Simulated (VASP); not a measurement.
**Geometry relaxation, with input and output: HfGe (part 3 of 4)**

The same run, continued: HfGe (P1, 8 atoms in the cell); Kohn-Sham DFT of a periodic cell, PBE, VASP PAW PBE potentials, recommended, no spin polarisation (VASP 6.6.1); cutoff 520 eV, 4×6×4 k-mesh, Gaussian smearing of 0.15 eV. The structure was built on a prototype by a generator; it need not be a known phase.

Geometry of the input (Å; fractional positions):
```
7.2162  0.0253  -0.0549
0.0143  4.0129  0.0017
-0.0421  0.0023  5.2971
Hf 0.3239  0.2287  0.6417
Hf 0.6825  0.7347  0.3681
Hf 0.1828  0.7498  0.1445
Hf 0.8207  0.2464  0.8629
Ge 0.9512  0.2383  0.3445
Ge 0.0583  0.7416  0.6763
Ge 0.4590  0.2418  0.1556
Ge 0.5436  0.7437  0.8338
```

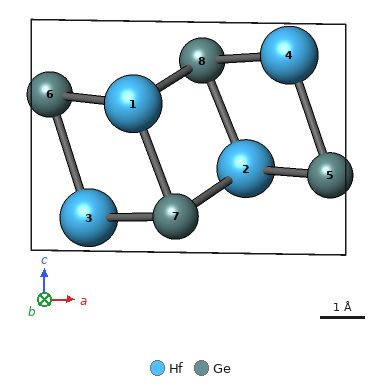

Figure 1. The starting structure (ball-and-stick view of the cell of the calculation, along the b axis; atoms are numbered from 1 in the order of the input).

Parts of OUTCAR, continued:
```
 -----------------------------------------------------------------------------------
      2.26341      0.91575      3.38529         0.031691      0.331752     -0.191259
      4.80163      2.89487      1.93631        -0.044943      0.156524     -0.118536
      1.29350      2.93898      0.78391        -0.051214     -0.257861     -0.051906
      5.75954      0.97103      4.56890         0.134544     -0.144277      0.161528
      6.69334      0.94493      1.81981         0.209634      0.083694     -0.014717
      0.39000      2.91112      3.56815        -0.428824     -0.074785     -0.246619
      3.21905      0.95361      0.83112        -0.088690     -0.004214      0.115666
      3.83465      2.91817      4.43467         0.237801     -0.090833      0.345843
 -----------------------------------------------------------------------------------
    total drift:                               -0.004975     -0.012692     -0.006873

  FREE ENERGIE OF THE ION-ELECTRON SYSTEM (eV)
  ---------------------------------------------------
  free  energy   TOTEN  =       -62.8518063318 eV

  energy  without entropy=      -62.8362644990  energy(sigma->0) =      -62.84403542

[... ionic steps 4 to 16 ...]

--------------------------------------- Ionic step       17  -------------------------------------------

 number of electron      95.9999941 magnetization

------------------------ aborting loop because EDIFF is reached ----------------------------------------

  FORCE on cell =-STRESS in cart. coord.  units (eV):
  Direction    XX          YY          ZZ          XY          YZ          ZX
  --------------------------------------------------------------------------------------
  -------------------------------------------------------------------------------------
  Total       -0.1112764     -0.0698602      0.1052758     -0.0167841      0.0090830     -0.0402234
  in kB       -1.2071344     -0.7578482      1.1420386     -0.1820746      0.0985332     -0.4363463
  external PRESSURE =      -0.2743146 kB  Pullay stress =       0.0000000 kB

 VOLUME and BASIS-vectors are now :
 -----------------------------------------------------------------------------
  energy-cutoff  :      520.00
  volume of cell :      147.69
      direct lattice vectors                 reciprocal lattice vectors
     6.995239746  0.000374621  0.000679562     0.142954358 -0.000014641 -0.000001340
     0.000404054  3.945135285 -0.000555366    -0.000013578  0.253476739  0.000037213
     0.000050081 -0.000785687  5.351723842    -0.000018154  0.000026306  0.186855684

 POSITION                                       TOTAL-FORCE (eV/Angst)
 -----------------------------------------------------------------------------------
      2.26764      0.95130      3.41813         0.012672     -0.017809      0.015461
      4.76545      2.92234      1.96837         0.003115     -0.012534     -0.022123
      1.26874      2.92032      0.74565         0.000398      0.010362     -0.021346
      5.76436      0.94794      4.64591         0.012421      0.013020     -0.001081
      6.68427      0.94988      1.85033        -0.028042     -0.008702     -0.008022
      0.35133      2.92155      3.54297         0.009379      0.004931     -0.002939
      3.18552      0.94905      0.86414        -0.009406     -0.003919     -0.003020
      3.84940      2.92051      4.51854        -0.000536      0.014651      0.043070
 -----------------------------------------------------------------------------------
    total drift:                               -0.016749     -0.001614     -0.019519

  FREE ENERGIE OF THE ION-ELECTRON SYSTEM (eV)
  ---------------------------------------------------
  free  energy   TOTEN  =       -62.9118116136 eV

  energy  without entropy=      -62.8981407242  energy(sigma->0) =      -62.90497617

--------------------------------------- Ionic step       18  -------------------------------------------

 number of electron      95.9999941 magnetization

------------------------ aborting loop because EDIFF is reached ----------------------------------------

  FORCE on cell =-STRESS in cart. coord.  units (eV):
  Direction    XX          YY          ZZ          XY          YZ          ZX
  --------------------------------------------------------------------------------------
  -------------------------------------------------------------------------------------
  Total       -0.0345325     -0.0317674      0.1241287     -0.0116814      0.0093962     -0.0120772
  in kB       -0.3746541     -0.3446550      1.3467118     -0.1267351      0.1019421     -0.1310298
  external PRESSURE =       0.2091342 kB  Pullay stress =       0.0000000 kB

 VOLUME and BASIS-vectors are now :
 -----------------------------------------------------------------------------
  energy-cutoff  :      520.00
  volume of cell :      147.68
      direct lattice vectors                 reciprocal lattice vectors
     6.995167797  0.000392371  0.000822871     0.142955829 -0.000015005 -0.000004270
     0.000414059  3.944949728 -0.000557600    -0.000014223  0.253488662  0.000037362
     0.000159747 -0.000788735  5.351412726    -0.000021983  0.000026415  0.186866548

 POSITION                                       TOTAL-FORCE (eV/Angst)
 -----------------------------------------------------------------------------------
      2.26776      0.95122      3.41796         0.010124     -0.016181      0.016662
      4.76542      2.92212      1.96843         0.002959     -0.008666     -0.024949
      1.26861      2.92020      0.74547         0.005975      0.010018     -0.012346
      5.76447      0.94802      4.64582         0.010377      0.007830     -0.004596
      6.68419      0.94984      1.85038        -0.027079     -0.008647     -0.008719
      0.35150      2.92140      3.54255         0.006972      0.005323      0.003774
      3.18545      0.94903      0.86430        -0.007481     -0.005129     -0.009878
      3.84950      2.92036      4.51843        -0.001848      0.015452      0.040052
 -----------------------------------------------------------------------------------
    total drift:                               -0.013113     -0.001023     -0.018203

  FREE ENERGIE OF THE ION-ELECTRON SYSTEM (eV)
  ---------------------------------------------------
  free  energy   TOTEN  =       -62.9118072577 eV

  energy  without entropy=      -62.8981445842  energy(sigma->0) =      -62.90497592

--------------------------------------- Ionic step       19  -------------------------------------------

 number of electron      95.9999942 magnetization

 Free energy of the ion-electron system (eV)
  ---------------------------------------------------
  ext. energy  EPLUGINS =         0.00000000
  ---------------------------------------------------
  free energy    TOTEN  =       -62.91204291 eV

  energy without entropy =      -62.89839395  energy(sigma->0) =      -62.90521843

 E-fermi :   6.9241     XC(G=0): -11.7965

 val. band max:        6.8567641978   @ k =   0.5000  -0.0000  -0.0000
 cond. band min:       6.9326212419   @ k =   0.2500  -0.0000  -0.0000
 fundamental gap:      0.0758570442
 Fermi energy:         6.9240933815

 k-point     1 :       0.0000    0.0000    0.0000
  band No.  band energies     occupation
      1     -24.2536      2.00000
      2     -24.2400      2.00000
      3     -24.2107      2.00000
      4     -24.1931      2.00000
      5     -24.1783      2.00000
      6     -24.1493      2.00000
      7     -24.1382      2.00000
      8     -24.0974      2.00000
      9     -24.0589      2.00000
     10     -24.0378      2.00000
     11     -24.0265      2.00000
     12     -23.9801      2.00000
     13     -17.7763      2.00000
     14     -17.7717      2.00000
     15     -17.7510      2.00000
     16     -17.7364      2.00000
     17     -17.6990      2.00000
     18     -17.6819      2.00000
     19     -17.6780      2.00000
     20     -17.6753      2.00000
     21     -17.6730      2.00000
     22     -17.6721      2.00000
     23     -17.6532      2.00000
     24     -17.6525      2.00000
     25     -17.6497      2.00000
     26     -17.6369      2.00000
     27     -17.6346      2.00000
     28     -17.6318      2.00000
     29     -17.6106      2.00000
     30     -17.6012      2.00000
     31     -17.5952      2.00000
     32     -17.5939      2.00000
     33      -5.4397      2.00000
     34      -3.6758      2.00000
     35      -1.3107      2.00000
     36      -0.5841      2.00000
     37       1.0904      2.00000
     38       2.4031      2.00000
     39       2.6107      2.00000
     40       3.1955      2.00000
     41       3.7492      2.00000
     42       4.6073      2.00000
     43       4.7112      2.00000
     44       5.1466      2.00000
     45       5.9517      2.00000
     46       6.0385      2.00000
     47       6.4443      1.99999
     48       6.5243      1.99984
     49       7.4526      0.00000
     50       7.4932      0.00000
     51       7.7309      0.00000
     52       8.0321      0.00000
     53       8.3011      0.00000
     54       8.5556      0.00000
     55       8.7821      0.00000
     56       8.8174      0.00000
     57       9.8780      0.00000

 k-point     2 :       0.2500   -0.0000   -0.0000
  band No.  band energies     occupation
      1     -24.2472      2.00000
      2     -24.2438      2.00000
      3     -24.2177      2.00000
      4     -24.1884      2.00000
      5     -24.1589      2.00000
      6     -24.1524      2.00000
      7     -24.1461      2.00000
      8     -24.0885      2.00000
      9     -24.0628      2.00000
     10     -24.0569      2.00000
     11     -24.0160      2.00000
     12     -23.9855      2.00000
     13     -17.7757      2.00000
     14     -17.7724      2.00000
     15     -17.7490      2.00000
     16     -17.7387      2.00000
     17     -17.6959      2.00000
     18     -17.6811      2.00000
     19     -17.6810      2.00000
     20     -17.6755      2.00000
     21     -17.6740      2.00000
     22     -17.6714      2.00000
     23     -17.6528      2.00000
     24     -17.6502      2.00000
     25     -17.6499      2.00000
     26     -17.6372      2.00000
     27     -17.6362      2.00000
     28     -17.6327      2.00000
     29     -17.6090      2.00000
     30     -17.6024      2.00000
     31     -17.5950      2.00000
     32     -17.5939      2.00000
     33      -5.2450      2.00000
     34      -4.0372      2.00000
     35      -1.2240      2.00000
     36      -0.6720      2.00000
     37       1.3212      2.00000
     38       2.4539      2.00000
     39       2.9439      2.00000
     40       3.3649      2.00000
     41       3.8670      2.00000
     42       4.3882      2.00000
     43       4.5737      2.00000
     44       4.8797      2.00000
     45       5.7327      2.00000
     46       5.9991      2.00000
     47       6.2927      2.00000
     48       6.9326      0.93592
     49       6.9966      0.49435
     50       7.5170      0.00000
     51       7.5475      0.00000
     52       7.7471      0.00000
     53       8.4095      0.00000
     54       8.5877      0.00000
     55       9.1914      0.00000
     56       9.3730      0.00000
     57       9.7282      0.00000

 k-point     3 :       0.5000   -0.0000   -0.0000
  band No.  band energies     occupation
      1     -24.2480      2.00000
      2     -24.2480      2.00000
      3     -24.1884      2.00000
      4     -24.1879      2.00000
      5     -24.1757      2.00000
      6     -24.1756      2.00000
      7     -24.0975      2.00000
      8     -24.0973      2.00000
      9     -24.0738      2.00000
     10     -24.0736      2.00000
     11     -23.9998      2.00000
     12     -23.9993      2.00000
     13     -17.7747      2.00000
     14     -17.7734      2.00000
     15     -17.7445      2.00000
     16     -17.7435      2.00000
     17     -17.6891      2.00000
     18     -17.6880      2.00000
     19     -17.6788      2.00000
     20     -17.6783      2.00000
     21     -17.6723      2.00000
     22     -17.6719      2.00000
     23     -17.6521      2.00000
     24     -17.6512      2.00000
     25     -17.6440      2.00000
     26     -17.6432      2.00000
     27     -17.6350      2.00000
     28     -17.6341      2.00000
     29     -17.6060      2.00000
     30     -17.6052      2.00000
     31     -17.5948      2.00000
     32     -17.5940      2.00000
     33      -4.7141      2.00000
     34      -4.7125      2.00000
     35      -0.9755      2.00000
     36      -0.9732      2.00000
     37       1.9922      2.00000
     38       1.9935      2.00000
     39       3.7633      2.00000
     40       3.7649      2.00000
     41       3.8190      2.00000
     42       3.8201      2.00000
     43       4.4773      2.00000
     44       4.4787      2.00000
     45       5.7375      2.00000
     46       5.7389      2.00000
     47       6.6767      1.98033
     48       6.6808      1.97821
     49       6.8562      1.47818
     50       6.8568      1.47443
     51       7.7592      0.00000
     52       7.7602      0.00000
     53       8.8895      0.00000
     54       8.8922      0.00000
     55       9.2340      0.00000
     56       9.2421      0.00000
     57       9.3166      0.00000

 k-point     4 :       0.0000    0.1667    0.0000
  band No.  band energies     occupation
      1     -24.2515      2.00000
      2     -24.2311      2.00000
      3     -24.2066      2.00000
      4     -24.1948      2.00000
      5     -24.1902      2.00000
      6     -24.1384      2.00000
      7     -24.1350      2.00000
      8     -24.1054      2.00000
      9     -24.0852      2.00000
     10     -24.0422      2.00000
     11     -24.0341      2.00000
     12     -23.9910      2.00000
     13     -17.7682      2.00000
     14     -17.7654      2.00000
     15     -17.7419      2.00000
     16     -17.7314      2.00000
     17     -17.6935      2.00000
     18     -17.6867      2.00000
     19     -17.6832      2.00000
     20     -17.6778      2.00000
     21     -17.6751      2.00000
     22     -17.6736      2.00000
     23     -17.6580      2.00000
     24     -17.6566      2.00000
     25     -17.6462      2.00000
     26     -17.6389      2.00000
     27     -17.6352      2.00000
     28     -17.6336      2.00000
     29     -17.6095      2.00000
     30     -17.6011      2.00000
     31     -17.5973      2.00000
     32     -17.5963      2.00000
     33      -5.1354      2.00000
     34      -3.5306      2.00000
     35      -1.2719      2.00000
     36      -0.8057      2.00000
     37       1.2001      2.00000
     38       2.7552      2.00000
     39       2.8431      2.00000
     40       2.8611      2.00000
     41       3.2195      2.00000
     42       3.5115      2.00000
     43       4.8317      2.00000
     44       5.2615      2.00000
     45       5.6227      2.00000
     46       5.9176      2.00000
     47       5.9403      2.00000
     48       6.0326      2.00000
     49       7.2166      0.00582
     50       8.0769      0.00000
     51       8.2782      0.00000
     52       8.3393      0.00000
     53       8.8085      0.00000
     54       8.9519      0.00000
     55       8.9630      0.00000
     56       9.4277      0.00000
     57       9.9867      0.00000

 k-point     5 :       0.2500    0.1667   -0.0000
  band No.  band energies     occupation
      1     -24.2404      2.00000
      2     -24.2323      2.00000
      3     -24.2194      2.00000
      4     -24.1951      2.00000
      5     -24.1616      2.00000
      6     -24.1515      2.00000
      7     -24.1469      2.00000
      8     -24.0958      2.00000
      9     -24.0909      2.00000
     10     -24.0510      2.00000
     11     -24.0252      2.00000
     12     -23.9960      2.00000
     13     -17.7678      2.00000
     14     -17.7656      2.00000
     15     -17.7410      2.00000
     16     -17.7336      2.00000
     17     -17.6920      2.00000
     18     -17.6871      2.00000
     19     -17.6822      2.00000
     20     -17.6770      2.00000
     21     -17.6764      2.00000
     22     -17.6737      2.00000
     23     -17.6580      2.00000
     24     -17.6568      2.00000
     25     -17.6450      2.00000
     26     -17.6399      2.00000
     27     -17.6354      2.00000
     28     -17.6342      2.00000
     29     -17.6081      2.00000
     30     -17.6023      2.00000
     31     -17.5973      2.00000
     32     -17.5963      2.00000
     33      -4.9543      2.00000
     34      -3.8502      2.00000
     35      -1.2052      2.00000
     36      -0.8500      2.00000
     37       1.4971      2.00000
     38       2.4225      2.00000
     39       2.7119      2.00000
     40       3.2314      2.00000
     41       3.6203      2.00000
     42       3.6768      2.00000
     43       4.4349      2.00000
     44       5.1277      2.00000
     45       5.3157      2.00000
     46       5.4827      2.00000
     47       6.0877      2.00000
     48       6.4670      1.99998
     49       7.1944      0.01083
     50       7.8257      0.00000
     51       8.2694      0.00000
     52       8.8214      0.00000
     53       8.9003      0.00000
     54       8.9566      0.00000
     55       9.3418      0.00000
     56       9.3458      0.00000
     57       9.5527      0.00000
```

(Continued in part 4 of 4.)

Run time: the PBE cell relaxation behind this (8 atoms in its input) took 4.9 min of wall time on 4 MPI ranks of Intel Xeon 6975P-C (Granite Rapids). Launch command: `mpirun -np 4 vasp_std > vasp.out`. The host was shared with other jobs, which can slow a run.

Follow-up:

There is a warning in the output of the VASP run above:

```
You have a (more or less) 'small supercell' and for smaller cells
it is recommended to use the reciprocal-space projection scheme!
The real-space optimization is not efficient for small cells and it
is also less accurate ...
Therefore, set LREAL=.FALSE. in the INCAR file.
```

LREAL = Auto evaluates the projectors on a real-space grid. That approximation is meant to save time in large cells, and LREAL = .FALSE. avoids its error.

The run was repeated with this line in the INCAR, and nothing else changed:

```
LREAL = .FALSE.
```

The warning no longer appears.

|  | first run | second run |
| --- | --- | --- |
| energy per atom, σ → 0 (eV) | -7.8632 | -7.8627 |

Here the values hardly move, which could only be known by checking.

Both runs used VASP 6.6.1, the later one in a build with local bug fixes. The second took 32 min on one core of an Intel Xeon Platinum 8259CL, on a shared host.
